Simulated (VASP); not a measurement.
## AlN: geometry relaxation (part 3 of 3)

AlN (4 atoms in the cell); Kohn-Sham DFT of a periodic cell, LDA, VASP PAW LDA potentials, recommended, no spin polarisation (VASP 6.6.1); cutoff 350 eV, 6×6×4 k-mesh, Gaussian smearing of 0.02 eV. The structure derives from an entry of the Crystallography Open Database.

Geometry of the input (Å; fractional positions):
```
3.1130  0.0000  0.0000
-1.5565  2.6959  0.0000
0.0000  0.0000  4.9810
Al 0.3333  0.6667  0.0000
Al 0.6667  0.3333  0.5000
N  0.3333  0.6667  0.3800
N  0.6667  0.3333  0.8800
```

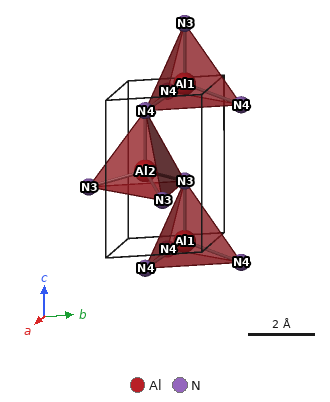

The geometry at step 4, counting from 0 (polyhedral view of the cell of the calculation, seen slightly off an axis; polyhedra are completed across the faces of the cell; atoms are numbered from 1 in the order of the input).

### Parts of OUTCAR, continued
```
  FORCE on cell =-STRESS in cart. coord.  units (eV):
  Direction    XX          YY          ZZ          XY          YZ          ZX
  --------------------------------------------------------------------------------------
  -------------------------------------------------------------------------------------
  Total        0.0565493      0.0565493     -0.1123827      0.0000000      0.0000000      0.0000000
  in kB        2.2896387      2.2896387     -4.5502935      0.0000000      0.0000000      0.0000000
  external PRESSURE =       0.0096613 kB  Pullay stress =       0.0000000 kB

 VOLUME and BASIS-vectors are now :
 -----------------------------------------------------------------------------
  energy-cutoff  :      350.00
  volume of cell :       39.57
      direct lattice vectors                 reciprocal lattice vectors
     3.055999320  0.000000000 -0.000000000     0.327225204  0.188923560  0.000000000
    -1.527999660  2.646573044  0.000000000     0.000000000  0.377847119  0.000000000
     0.000000000 -0.000000000  4.892531104     0.000000000  0.000000000  0.204393182

 POSITION                                       TOTAL-FORCE (eV/Angst)
 -----------------------------------------------------------------------------------
     -0.00000      1.76438      4.88764        -0.000000      0.000000     -0.011659
      1.52800      0.88219      2.44137         0.000000      0.000000     -0.011659
     -0.00000      1.76438      1.86406        -0.000000     -0.000000      0.011659
      1.52800      0.88219      4.31032         0.000000     -0.000000      0.011659
 -----------------------------------------------------------------------------------
    total drift:                               -0.000008      0.000005      0.000525

  FREE ENERGIE OF THE ION-ELECTRON SYSTEM (eV)
  ---------------------------------------------------
  free  energy   TOTEN  =       -32.9122102831 eV

  energy  without entropy=      -32.9122102831  energy(sigma->0) =      -32.91221028

--------------------------------------- Ionic step        6  -------------------------------------------

 number of electron      16.0000003 magnetization

------------------------ aborting loop because EDIFF is reached ----------------------------------------

  FORCE on cell =-STRESS in cart. coord.  units (eV):
  Direction    XX          YY          ZZ          XY          YZ          ZX
  --------------------------------------------------------------------------------------
  -------------------------------------------------------------------------------------
  Total        0.0524001      0.0524001     -0.1174410      0.0000000      0.0000000      0.0000000
  in kB        2.1216919      2.1216919     -4.7552070      0.0000000      0.0000000      0.0000000
  external PRESSURE =      -0.1706077 kB  Pullay stress =       0.0000000 kB

 VOLUME and BASIS-vectors are now :
 -----------------------------------------------------------------------------
  energy-cutoff  :      350.00
  volume of cell :       39.57
      direct lattice vectors                 reciprocal lattice vectors
     3.057171136  0.000000000 -0.000000000     0.327099778  0.188851145  0.000000000
    -1.528585568  2.647587865  0.000000000     0.000000000  0.377702290  0.000000000
     0.000000000 -0.000000000  4.888668505     0.000000000  0.000000000  0.204554676

 POSITION                                       TOTAL-FORCE (eV/Angst)
 -----------------------------------------------------------------------------------
     -0.00000      1.76506      4.88211         0.000000     -0.000000      0.019098
      1.52859      0.88253      2.43778         0.000000     -0.000000      0.019098
     -0.00000      1.76506      1.86425        -0.000000      0.000000     -0.019098
      1.52859      0.88253      4.30859        -0.000000      0.000000     -0.019098
 -----------------------------------------------------------------------------------
    total drift:                               -0.000008      0.000005      0.000310

  FREE ENERGIE OF THE ION-ELECTRON SYSTEM (eV)
  ---------------------------------------------------
  free  energy   TOTEN  =       -32.9123179685 eV

  energy  without entropy=      -32.9123179685  energy(sigma->0) =      -32.91231797

--------------------------------------- Ionic step        7  -------------------------------------------

 number of electron      16.0000003 magnetization

------------------------ aborting loop because EDIFF is reached ----------------------------------------

  FORCE on cell =-STRESS in cart. coord.  units (eV):
  Direction    XX          YY          ZZ          XY          YZ          ZX
  --------------------------------------------------------------------------------------
  -------------------------------------------------------------------------------------
  Total       -0.0574325     -0.0574325      0.1119079      0.0000000      0.0000000      0.0000000
  in kB       -2.3258383     -2.3258383      4.5319259      0.0000000      0.0000000      0.0000000
  external PRESSURE =      -0.0399169 kB  Pullay stress =       0.0000000 kB

 VOLUME and BASIS-vectors are now :
 -----------------------------------------------------------------------------
  energy-cutoff  :      350.00
  volume of cell :       39.56
      direct lattice vectors                 reciprocal lattice vectors
     3.059745283  0.000000000 -0.000000000     0.326824591  0.188692266  0.000000000
    -1.529872642  2.649817143  0.000000000     0.000000000  0.377384531  0.000000000
    -0.000000000 -0.000000000  4.879634045     0.000000000  0.000000000  0.204933401

 POSITION                                       TOTAL-FORCE (eV/Angst)
 -----------------------------------------------------------------------------------
     -0.00000      1.76654      4.87310         0.000000      0.000000     -0.021227
      1.52987      0.88327      2.43328         0.000000      0.000000     -0.021227
     -0.00000      1.76654      1.86080        -0.000000     -0.000000      0.021227
      1.52987      0.88327      4.30062        -0.000000     -0.000000      0.021227
 -----------------------------------------------------------------------------------
    total drift:                               -0.000008      0.000005      0.000432

  FREE ENERGIE OF THE ION-ELECTRON SYSTEM (eV)
  ---------------------------------------------------
  free  energy   TOTEN  =       -32.9123182838 eV

  energy  without entropy=      -32.9123182838  energy(sigma->0) =      -32.91231828

--------------------------------------- Ionic step        8  -------------------------------------------

 number of electron      16.0000003 magnetization

 Free energy of the ion-electron system (eV)
  ---------------------------------------------------
  ext. energy  EPLUGINS =         0.00000000
  ---------------------------------------------------
  free energy    TOTEN  =       -32.91239426 eV

  energy without entropy =      -32.91239426  energy(sigma->0) =      -32.91239426

 E-fermi :   6.5575     XC(G=0): -11.4836

 val. band max:        6.4468166253   @ k =   0.0000   0.0000   0.0000
 cond. band min:      11.1245569953   @ k =   0.0000   0.0000   0.0000
 fundamental gap:      4.6777403700
 Fermi energy:         6.5575208259

 k-point     1 :       0.0000    0.0000    0.0000
  band No.  band energies     occupation
      1      -8.9577      2.00000
      2      -6.5565      2.00000
      3       0.1460      2.00000
      4       5.5206      2.00000
      5       5.5206      2.00000
      6       6.1833      2.00000
      7       6.1833      2.00000
      8       6.4468      2.00000
      9      11.1246      0.00000
     10      13.4175      0.00000
     11      17.4179      0.00000
     12      17.7409      0.00000

 k-point     2 :       0.1667    0.0000    0.0000
  band No.  band energies     occupation
      1      -8.5818      2.00000
      2      -6.3500      2.00000
      3       0.5747      2.00000
      4       4.0415      2.00000
      5       4.9050      2.00000
      6       5.0989      2.00000
      7       6.1134      2.00000
      8       6.2644      2.00000
      9      12.3406      0.00000
     10      14.4390      0.00000
     11      15.7501      0.00000
     12      16.4265      0.00000

 k-point     3 :       0.3333    0.0000    0.0000
  band No.  band energies     occupation
      1      -7.5989      2.00000
      2      -5.9809      2.00000
      3       1.7253      2.00000
      4       1.7765      2.00000
      5       3.0017      2.00000
      6       4.4819      2.00000
      7       5.5227      2.00000
      8       5.8594      2.00000
      9      12.7726      0.00000
     10      13.1705      0.00000
     11      14.7522      0.00000
     12      17.0328      0.00000

 k-point     4 :       0.5000    0.0000    0.0000
  band No.  band energies     occupation
      1      -6.7784      2.00000
      2      -6.0035      2.00000
      3       0.7276      2.00000
      4       2.1099      2.00000
      5       2.9240      2.00000
      6       4.2303      2.00000
      7       4.5498      2.00000
      8       5.7119      2.00000
      9      12.2473      0.00000
     10      12.2594      0.00000
     11      14.9754      0.00000
     12      16.9852      0.00000

 k-point     5 :       0.1667    0.1667    0.0000
  band No.  band energies     occupation
      1      -7.8957      2.00000
      2      -6.0528      2.00000
      3       1.3991      2.00000
      4       2.8956      2.00000
      5       2.9157      2.00000
      6       4.6776      2.00000
      7       5.4777      2.00000
      8       5.8214      2.00000
      9      13.5770      0.00000
     10      13.9501      0.00000
     11      15.1213      0.00000
     12      15.8429      0.00000

 [... the levels of 15 k-points are left out ...]

 k-point    21 :       0.3333    0.3333    0.5000
  band No.  band energies     occupation
      1      -6.1230      2.00000
      2      -6.1230      2.00000
      3       1.3895      2.00000
      4       1.3895      2.00000
      5       2.3158      2.00000
      6       2.3158      2.00000
      7       5.6281      2.00000
      8       5.6281      2.00000
      9      13.9203      0.00000
     10      13.9203      0.00000
     11      14.4479      0.00000
     12      14.4479      0.00000

------------------------ aborting loop because EDIFF is reached ----------------------------------------

  FORCE on cell =-STRESS in cart. coord.  units (eV):
  Direction    XX          YY          ZZ          XY          YZ          ZX
  --------------------------------------------------------------------------------------
  -------------------------------------------------------------------------------------
  Total       -0.0022719     -0.0022719     -0.0026345      0.0000000      0.0000000      0.0000000
  in kB       -0.0919972     -0.0919972     -0.1066812      0.0000000      0.0000000      0.0000000
  external PRESSURE =      -0.0968919 kB  Pullay stress =       0.0000000 kB

 VOLUME and BASIS-vectors are now :
 -----------------------------------------------------------------------------
  energy-cutoff  :      350.00
  volume of cell :       39.57
      direct lattice vectors                 reciprocal lattice vectors
     3.058458425  0.000000000 -0.000000000     0.326962103  0.188771659  0.000000000
    -1.529229212  2.648702690  0.000000000     0.000000000  0.377543317  0.000000000
    -0.000000000 -0.000000000  4.884150520     0.000000000  0.000000000  0.204743895

 POSITION                                       TOTAL-FORCE (eV/Angst)
 -----------------------------------------------------------------------------------
     -0.00000      1.76580      4.87760         0.000000     -0.000000     -0.001074
      1.52923      0.88290      2.43553        -0.000000      0.000000     -0.001074
     -0.00000      1.76580      1.86252         0.000000     -0.000000      0.001074
      1.52923      0.88290      4.30460        -0.000000      0.000000      0.001074
 -----------------------------------------------------------------------------------
    total drift:                               -0.000008      0.000005      0.000896

  FREE ENERGIE OF THE ION-ELECTRON SYSTEM (eV)
  ---------------------------------------------------
  free  energy   TOTEN  =       -32.9123942605 eV

  energy  without entropy=      -32.9123942605  energy(sigma->0) =      -32.91239426

 reached required accuracy - stopping structural energy minimisation
```

### CONTCAR
```
AlN
   1.00000000000000
     3.0584584247345248    0.0000000000000000   -0.0000000000000000
    -1.5292292123672624    2.6487026903621365    0.0000000000000000
    -0.0000000000000000   -0.0000000000000000    4.8841505199134625
  Al              N
     2     2
Direct
     0.3333333300000021    0.6666666699999979    0.9986593864909084
     0.6666666699999979    0.3333333300000021    0.4986593864909086
     0.3333333300000021    0.6666666699999979    0.3813406135090939
     0.6666666699999979    0.3333333300000021    0.8813406135090942

  0.00000000E+00  0.00000000E+00  0.00000000E+00
  0.00000000E+00  0.00000000E+00  0.00000000E+00
  0.00000000E+00  0.00000000E+00  0.00000000E+00
  0.00000000E+00  0.00000000E+00  0.00000000E+00
```

### Trajectory as extended XYZ (Å, eV, eV/Å), 8 frames, from step=0 to step=7
```
4
Lattice="3.1130 0.0000 0.0000 -1.5565 2.6959 0.0000 0.0000 0.0000 4.9810" Properties=species:S:1:pos:R:3:forces:R:3 step=0 energy=-32.81285
Al    0.0000    1.7973    0.0000    0.0000   0.0000  -0.1218
Al    1.5565    0.8986    2.4905    0.0000   0.0000  -0.1218
N     0.0000    1.7973    1.8928    0.0000   0.0000   0.1218
N     1.5565    0.8986    4.3833    0.0000   0.0000   0.1218
4
Lattice="2.9749 0.0000 0.0000 -1.4874 2.5763 0.0000 0.0000 -0.0000 4.7872" Properties=species:S:1:pos:R:3:forces:R:3 step=1 energy=-32.71222
Al    0.0000    1.7175    4.7815    0.0000   0.0000   0.0863
Al    1.4874    0.8588    2.3879    0.0000   0.0000   0.0863
N     0.0000    1.7175    1.8248    0.0000   0.0000  -0.0863
N     1.4874    0.8588    4.2184    0.0000   0.0000  -0.0863
4
Lattice="3.0553 0.0000 0.0000 -1.5277 2.6460 0.0000 0.0000 -0.0000 4.9001" Properties=species:S:1:pos:R:3:forces:R:3 step=2 energy=-32.91160
Al    0.0000    1.7640    4.8978    0.0000   0.0000  -0.0617
Al    1.5277    0.8820    2.4478    0.0000   0.0000  -0.0617
N     0.0000    1.7640    1.8643    0.0000   0.0000   0.0617
N     1.5277    0.8820    4.3144    0.0000   0.0000   0.0617
4
Lattice="3.0542 0.0000 0.0000 -1.5271 2.6450 0.0000 0.0000 -0.0000 4.8985" Properties=species:S:1:pos:R:3:forces:R:3 step=3 energy=-32.91164
Al    0.0000    1.7633    4.8962    0.0000   0.0000  -0.0600
Al    1.5271    0.8817    2.4469    0.0000   0.0000  -0.0600
N     0.0000    1.7633    1.8638    0.0000   0.0000   0.0600
N     1.5271    0.8817    4.3130    0.0000   0.0000   0.0600
4
Lattice="3.0560 0.0000 -0.0000 -1.5280 2.6466 0.0000 0.0000 -0.0000 4.8925" Properties=species:S:1:pos:R:3:forces:R:3 step=4 energy=-32.91221
Al    0.0000    1.7644    4.8876    0.0000   0.0000  -0.0117
Al    1.5280    0.8822    2.4414    0.0000   0.0000  -0.0117
N     0.0000    1.7644    1.8641    0.0000   0.0000   0.0117
N     1.5280    0.8822    4.3103    0.0000   0.0000   0.0117
4
Lattice="3.0572 0.0000 -0.0000 -1.5286 2.6476 0.0000 0.0000 -0.0000 4.8887" Properties=species:S:1:pos:R:3:forces:R:3 step=5 energy=-32.91232
Al    0.0000    1.7651    4.8821    0.0000   0.0000   0.0191
Al    1.5286    0.8825    2.4378    0.0000   0.0000   0.0191
N     0.0000    1.7651    1.8643    0.0000   0.0000  -0.0191
N     1.5286    0.8825    4.3086    0.0000   0.0000  -0.0191
4
Lattice="3.0597 0.0000 -0.0000 -1.5299 2.6498 0.0000 -0.0000 -0.0000 4.8796" Properties=species:S:1:pos:R:3:forces:R:3 step=6 energy=-32.91232
Al    0.0000    1.7665    4.8731    0.0000   0.0000  -0.0212
Al    1.5299    0.8833    2.4333    0.0000   0.0000  -0.0212
N     0.0000    1.7665    1.8608    0.0000   0.0000   0.0212
N     1.5299    0.8833    4.3006    0.0000   0.0000   0.0212
4
Lattice="3.0585 0.0000 -0.0000 -1.5292 2.6487 0.0000 -0.0000 -0.0000 4.8842" Properties=species:S:1:pos:R:3:forces:R:3 step=7 energy=-32.91239
Al    0.0000    1.7658    4.8776    0.0000   0.0000  -0.0011
Al    1.5292    0.8829    2.4355    0.0000   0.0000  -0.0011
N     0.0000    1.7658    1.8625    0.0000   0.0000   0.0011
N     1.5292    0.8829    4.3046    0.0000   0.0000   0.0011
```

### Key numbers

- outcome: converged
- space group (tolerance 0.01 Å): P6₃mc (186)
- electrons treated: 16
- free energy: −32.9124 eV
- gap on the k-point mesh: 4.68 eV
- pressure: −0.01 GPa
- final volume: 39.57 Å³
- largest force (length of the vector) at the end: 0.001 eV/Å
- final cell: a = 3.058 Å, b = 3.058 Å, c = 4.884 Å, α = 90.00°, β = 90.00°, γ = 120.00°
- wall time: 14 s (CPU time 51 s)
- peak memory: 0.11 GiB

### Notes

The volume changed by more than 5 % on the plane waves of the start, so the result carries a basis error; a second relaxation from the end is advised.

Hardware used: 4 MPI ranks of Intel Xeon Platinum 8375C (Ice Lake). The host was shared with other jobs.

Follow-up:

A setting needs another look in the VASP run above. ENCUT = 350 eV lies below the default cutoff (ENMAX) of the N potential. An incomplete basis shows most in the stress, where it acts as a false pressure (Pulay stress), and so also in a relaxed cell. The usual choice for stresses is about 1.3 times the largest ENMAX.

So the calculation was run again with this line in the INCAR, and nothing else changed:

```
ENCUT = 520
```

|  | first run | second run |
| --- | --- | --- |
| relaxed volume per atom (Å³) | 9.89 | 10.24 |
| relaxed length of the first cell vector (Å) | 3.058 | 3.092 |
| relaxed length of the third cell vector (Å) | 4.884 | 4.948 |
| gap on the k mesh (eV) | 4.68 | 4.40 |

With the change the relaxed volume per atom grows by 0.35 Å³ (3.5 %) and the gap falls by 0.28 eV. As far as this setting goes, the second run's values are the better ones. The other settings and the input cell are as before, and weren't tested.

Both runs used VASP 6.6.1, the later one in a build with local bug fixes that don't change this comparison. The second took 19 s on one core of an Intel Xeon 6975P-C, on a shared host.

The run was started with:

```sh
cat potpaw_LDA.64/Al/POTCAR potpaw_LDA.64/N/POTCAR > POTCAR
mpirun -np 4 vasp_std > vasp.out
```
